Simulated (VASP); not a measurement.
**Electronic-structure run of Ga$_{4}$P$_{3}$N (part 2 of 2)**

Continued. System: Ga$_{4}$P$_{3}$N (8 atoms in the cell). Method: Kohn-Sham DFT of a periodic cell, LDA, VASP PAW LDA potentials, recommended, no spin polarisation (VASP 6.6.1); cutoff 300 eV, 4×4×2 k-mesh, Gaussian smearing of 0.02 eV. 

Geometry of the input (Å; fractional positions):
```
-2.5708  2.5708  -0.0000
-2.5622  -5.1330  2.5375
2.5712  2.5712  5.0935
Ga 0.0120  0.0239  0.0380
Ga 0.7243  0.4486  0.2428
Ga 0.5054  0.0108  0.4648
Ga 0.2579  0.5157  0.7503
N  0.5606  0.1213  0.1876
P  0.3092  0.6184  0.4225
P  0.0636  0.1271  0.6884
P  0.8171  0.6342  0.9555
```

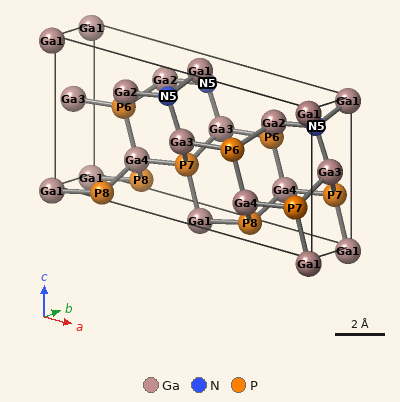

Figure 1. The structure as given in the input (ball-and-stick view of the cell 2 times as large as that of the calculation, set on its symmetry axes, seen slightly off an axis; atoms are numbered from 1 in the order of the input).

**Parts of OUTCAR, continued**
```
 k-point     1 :       0.0000    0.0000    0.0000
  band No.  band energies     occupation
      1     -10.5897      2.00000
      2      -9.5439      2.00000
      3      -9.4456      2.00000
      4      -9.4102      2.00000
      5      -9.3889      2.00000
      6      -9.3546      2.00000
      7      -9.3371      2.00000
      8      -9.2684      2.00000
      9      -9.2457      2.00000
     10      -9.2228      2.00000
     11      -9.1928      2.00000
     12      -9.1701      2.00000
     13      -9.1521      2.00000
     14      -9.1491      2.00000
     15      -9.1248      2.00000
     16      -9.0990      2.00000
     17      -9.0737      2.00000
     18      -9.0327      2.00000
     19      -9.0215      2.00000
     20      -8.9982      2.00000
     21      -8.5466      2.00000
     22      -6.5923      2.00000
     23      -4.9818      2.00000
     24      -4.7599      2.00000
     25      -1.9322      2.00000
     26      -1.2199      2.00000
     27      -0.8326      2.00000
     28       1.6759      2.00000
     29       1.8748      2.00000
     30       1.9948      2.00000
     31       3.5951      2.00000
     32       3.8288      2.00000
     33       4.5706      2.00000
     34       5.0284      2.00000
     35       5.6251      2.00000
     36       5.7157      1.81708
     37       5.7534      0.18292
     38       8.1560      0.00000
     39       8.4841      0.00000
     40       8.7563      0.00000
     41       9.9569      0.00000
     42      10.1325      0.00000
     43      10.2638      0.00000
     44      10.4061      0.00000
     45      10.8248      0.00000
     46      10.9306      0.00000

 k-point     2 :       0.2500   -0.0000   -0.0000
  band No.  band energies     occupation
      1     -10.5296      2.00000
      2      -9.5356      2.00000
      3      -9.4512      2.00000
      4      -9.3949      2.00000
      5      -9.3707      2.00000
      6      -9.3494      2.00000
      7      -9.3348      2.00000
      8      -9.2894      2.00000
      9      -9.2404      2.00000
     10      -9.2174      2.00000
     11      -9.1855      2.00000
     12      -9.1817      2.00000
     13      -9.1623      2.00000
     14      -9.1242      2.00000
     15      -9.1202      2.00000
     16      -9.1019      2.00000
     17      -9.0600      2.00000
     18      -9.0502      2.00000
     19      -9.0186      2.00000
     20      -9.0109      2.00000
     21      -8.2067      2.00000
     22      -6.2055      2.00000
     23      -4.6615      2.00000
     24      -4.3688      2.00000
     25      -1.3956      2.00000
     26      -1.2181      2.00000
     27      -1.0360      2.00000
     28       0.6784      2.00000
     29       1.2680      2.00000
     30       1.8360      2.00000
     31       2.4270      2.00000
     32       2.6101      2.00000
     33       3.0843      2.00000
     34       3.4509      2.00000
     35       4.1857      2.00000
     36       4.8189      2.00000
     37       7.5657      0.00000
     38       8.6818      0.00000
     39       9.2884      0.00000
     40       9.5673      0.00000
     41       9.8296      0.00000
     42      10.3242      0.00000
     43      10.6409      0.00000
     44      11.2485      0.00000
     45      11.5678      0.00000
     46      11.9402      0.00000

 k-point     3 :       0.5000   -0.0000   -0.0000
  band No.  band energies     occupation
      1     -10.4843      2.00000
      2      -9.5304      2.00000
      3      -9.4431      2.00000
      4      -9.3790      2.00000
      5      -9.3785      2.00000
      6      -9.3485      2.00000
      7      -9.3359      2.00000
      8      -9.2973      2.00000
      9      -9.2404      2.00000
     10      -9.2193      2.00000
     11      -9.2012      2.00000
     12      -9.1662      2.00000
     13      -9.1466      2.00000
     14      -9.1203      2.00000
     15      -9.1150      2.00000
     16      -9.0859      2.00000
     17      -9.0679      2.00000
     18      -9.0472      2.00000
     19      -9.0250      2.00000
     20      -9.0066      2.00000
     21      -7.7708      2.00000
     22      -5.3128      2.00000
     23      -4.7249      2.00000
     24      -4.1293      2.00000
     25      -1.5125      2.00000
     26      -1.1821      2.00000
     27      -0.7251      2.00000
     28      -0.3998      2.00000
     29       1.0277      2.00000
     30       1.1368      2.00000
     31       2.0457      2.00000
     32       2.1447      2.00000
     33       2.2646      2.00000
     34       2.6151      2.00000
     35       3.2690      2.00000
     36       3.8852      2.00000
     37       8.5073      0.00000
     38       8.7252      0.00000
     39       8.9503      0.00000
     40       9.3490      0.00000
     41       9.6611      0.00000
     42      10.0412      0.00000
     43      10.6766      0.00000
     44      10.8920      0.00000
     45      11.6208      0.00000
     46      11.7861      0.00000

 k-point     4 :       0.0000    0.2500    0.0000
  band No.  band energies     occupation
      1     -10.5824      2.00000
      2      -9.5439      2.00000
      3      -9.4454      2.00000
      4      -9.4116      2.00000
      5      -9.3873      2.00000
      6      -9.3643      2.00000
      7      -9.3378      2.00000
      8      -9.2627      2.00000
      9      -9.2453      2.00000
     10      -9.2248      2.00000
     11      -9.1867      2.00000
     12      -9.1695      2.00000
     13      -9.1535      2.00000
     14      -9.1485      2.00000
     15      -9.1287      2.00000
     16      -9.0947      2.00000
     17      -9.0677      2.00000
     18      -9.0331      2.00000
     19      -9.0225      2.00000
     20      -8.9977      2.00000
     21      -8.4493      2.00000
     22      -6.7193      2.00000
     23      -5.3753      2.00000
     24      -4.5803      2.00000
     25      -1.6461      2.00000
     26      -1.2085      2.00000
     27      -0.8599      2.00000
     28       1.7558      2.00000
     29       1.8908      2.00000
     30       3.0610      2.00000
     31       3.4759      2.00000
     32       3.7071      2.00000
     33       3.9296      2.00000
     34       4.7783      2.00000
     35       5.4830      2.00000
     36       5.5775      2.00000
     37       6.2783      0.00000
     38       7.7606      0.00000
     39       8.4549      0.00000
     40       8.7089      0.00000
     41       9.0111      0.00000
     42       9.7548      0.00000
     43      10.3799      0.00000
     44      10.5163      0.00000
     45      10.9146      0.00000
     46      11.1287      0.00000

 k-point     5 :       0.2500    0.2500    0.0000
  band No.  band energies     occupation
      1     -10.5243      2.00000
      2      -9.5366      2.00000
      3      -9.4541      2.00000
      4      -9.3956      2.00000
      5      -9.3641      2.00000
      6      -9.3532      2.00000
      7      -9.3273      2.00000
      8      -9.3011      2.00000
      9      -9.2392      2.00000
     10      -9.2183      2.00000
     11      -9.1834      2.00000
     12      -9.1774      2.00000
     13      -9.1541      2.00000
     14      -9.1315      2.00000
     15      -9.1223      2.00000
     16      -9.0981      2.00000
     17      -9.0574      2.00000
     18      -9.0503      2.00000
     19      -9.0179      2.00000
     20      -9.0111      2.00000
     21      -8.1070      2.00000
     22      -6.2703      2.00000
     23      -5.1169      2.00000
     24      -4.2890      2.00000
     25      -1.4858      2.00000
     26      -1.3152      2.00000
     27      -0.1355      2.00000
     28       0.7630      2.00000
     29       1.4760      2.00000
     30       1.8135      2.00000
     31       2.2327      2.00000
     32       2.7269      2.00000
     33       3.2673      2.00000
     34       3.5992      2.00000
     35       3.8215      2.00000
     36       4.4680      2.00000
     37       7.4827      0.00000
     38       8.3103      0.00000
     39       8.9025      0.00000
     40       9.2240      0.00000
     41       9.7186      0.00000
     42      10.3204      0.00000
     43      10.6921      0.00000
     44      10.8960      0.00000
     45      11.3256      0.00000
     46      11.7441      0.00000

 [... the levels of 8 k-points are left out ...]

 k-point    14 :       0.0000    0.5000    0.5000
  band No.  band energies     occupation
      1     -10.5673      2.00000
      2      -9.5353      2.00000
      3      -9.4405      2.00000
      4      -9.4108      2.00000
      5      -9.4041      2.00000
      6      -9.3530      2.00000
      7      -9.3330      2.00000
      8      -9.2626      2.00000
      9      -9.2514      2.00000
     10      -9.2156      2.00000
     11      -9.1736      2.00000
     12      -9.1688      2.00000
     13      -9.1628      2.00000
     14      -9.1442      2.00000
     15      -9.1402      2.00000
     16      -9.1043      2.00000
     17      -9.0572      2.00000
     18      -9.0355      2.00000
     19      -9.0299      2.00000
     20      -9.0005      2.00000
     21      -8.2416      2.00000
     22      -6.4009      2.00000
     23      -5.9132      2.00000
     24      -5.7046      2.00000
     25      -0.5426      2.00000
     26       0.2856      2.00000
     27       0.5266      2.00000
     28       0.9761      2.00000
     29       1.9804      2.00000
     30       2.3738      2.00000
     31       2.9322      2.00000
     32       3.3027      2.00000
     33       3.4008      2.00000
     34       3.7938      2.00000
     35       4.5546      2.00000
     36       5.3277      2.00000
     37       7.1471      0.00000
     38       8.2841      0.00000
     39       8.4684      0.00000
     40       8.7421      0.00000
     41       9.3601      0.00000
     42       9.5615      0.00000
     43      10.2928      0.00000
     44      10.5996      0.00000
     45      10.9691      0.00000
     46      11.3567      0.00000

------------------------ aborting loop because EDIFF is reached ----------------------------------------

  FORCE on cell =-STRESS in cart. coord.  units (eV):
  Direction    XX          YY          ZZ          XY          YZ          ZX
  --------------------------------------------------------------------------------------
  -------------------------------------------------------------------------------------
  Total       -0.5175487     -0.5175487     -0.6394780      0.0019332      0.0184605      0.0184606
  in kB       -6.1737840     -6.1737840     -7.6282668      0.0230609      0.2202136      0.2202144
  external PRESSURE =      -6.6586116 kB  Pullay stress =       0.0000000 kB

 VOLUME and BASIS-vectors are now :
 -----------------------------------------------------------------------------
  energy-cutoff  :      300.00
  volume of cell :      134.31
      direct lattice vectors                 reciprocal lattice vectors
    -2.570830045  2.570830045  0.000000000    -0.243236573  0.145742855  0.049216040
    -2.562172510 -5.133002554  2.537473231    -0.097493718 -0.097493718  0.098432081
     2.571246076  2.571246076  5.093468274     0.048569597  0.048569597  0.147292805

 POSITION                                       TOTAL-FORCE (eV/Angst)
 -----------------------------------------------------------------------------------
      0.00566      0.00566      0.25428        -0.000737     -0.000737     -0.004554
     -2.38727      0.18356      2.37514         0.003226      0.003226      0.001309
     -0.13161      2.43922      2.39483        -0.004881     -0.004881     -0.002144
     -0.05501     -0.05501      5.13022        -0.000545     -0.000545     -0.004238
     -1.26972      1.30111      1.26331         0.001236      0.001236     -0.001980
     -1.29281     -1.29281      3.72134        -0.002130     -0.002130      0.002968
      1.28095      1.28095      3.82884        -0.001071     -0.001071      0.004212
     -1.26865      1.30218      6.47622         0.004905      0.004905      0.004427
 -----------------------------------------------------------------------------------
    total drift:                               -0.000543     -0.000395     -0.000255

  FREE ENERGIE OF THE ION-ELECTRON SYSTEM (eV)
  ---------------------------------------------------
  free  energy   TOTEN  =       -44.0475760988 eV

  energy  without entropy=      -44.0472855819  energy(sigma->0) =      -44.04743084
```

**CONTCAR**
```
Ga4P3N
   1.00000000000000
    -2.5708300445000001    2.5708300445000001    0.0000000000000000
    -2.5621725097999999   -5.1330025543000000    2.5374732311999999
     2.5712460764000000    2.5712460764000000    5.0934682737000001
  Ga              N               P
     4     1     3
Direct
     0.0119635172187103    0.0239270344374205    0.0380035232717546
     0.7243189108688313    0.4486378217376554    0.2428083823333012
     0.5053752650277232    0.0107505300554536    0.4648200175123094
     0.2578523788606546    0.5157047577213163    0.7503013685828535
     0.5606451231210201    0.1212902462420402    0.1876014069896357
     0.3091898917214095    0.6183797834428120    0.4225441985691205
     0.0635553518702281    0.1271107037404562    0.6883916984360710
     0.8170995613114229    0.6341991226228458    0.9555294043049543

  0.00000000E+00  0.00000000E+00  0.00000000E+00
  0.00000000E+00  0.00000000E+00  0.00000000E+00
  0.00000000E+00  0.00000000E+00  0.00000000E+00
  0.00000000E+00  0.00000000E+00  0.00000000E+00
  0.00000000E+00  0.00000000E+00  0.00000000E+00
  0.00000000E+00  0.00000000E+00  0.00000000E+00
  0.00000000E+00  0.00000000E+00  0.00000000E+00
  0.00000000E+00  0.00000000E+00  0.00000000E+00
```

**Summary**

| quantity | value |
| --- | --- |
| outcome | converged |
| space group (tolerance 0.01 Å) | Cm (8) |
| electrons treated | 72 |
| free energy | −44.0476 eV |
| Fermi energy of the self-consistent step | 5.735 eV |
| gap on the k-point mesh | 0.04 eV |
| gap on the band path | 0.01 eV |
| pressure | −0.67 GPa |
| largest force (length of the vector) | 0.008 eV/Å |
| wall time | 2.4 min (CPU time 4.8 min) |
| peak memory | 0.16 GiB |

**Notes**

The k-point mesh may be coarse for a cell of this size, so the results may not be converged.

Hardware: 2 MPI ranks of AMD EPYC 7R13 (Zen 3). The host was shared with other jobs.

A second look at the settings:

There is a fault in the input of the VASP run above. ENCUT = 300 eV lies below the default cutoff (ENMAX) of the N potential. An incomplete basis shows most in the stress, where it acts as a false pressure (Pulay stress), and so also in a relaxed cell. The usual choice for stresses is about 1.3 times the largest ENMAX.

So the calculation was run again with this line in the INCAR, all else as before:

```
ENCUT = 520
```

|  | first run | second run |
| --- | --- | --- |
| pressure (GPa) | -0.67 | 2.76 |
| largest force on an atom (eV/Å) | 0.008 | 0.021 |

With the change the pressure rises by 3.43 GPa. As far as this setting goes, the second run's values are the better ones. The other settings and the input cell are as before, and weren't tested.

Both runs used VASP 6.6.1, the later one in a build with local bug fixes that don't change this comparison. The second took 15 min on one core of an Intel Xeon Platinum 8375C, on a shared host.

The run was started with:

```sh
cat potpaw_LDA.64/Ga_d/POTCAR potpaw_LDA.64/N/POTCAR potpaw_LDA.64/P/POTCAR > POTCAR
mpirun -np 2 vasp_std > vasp.out
```
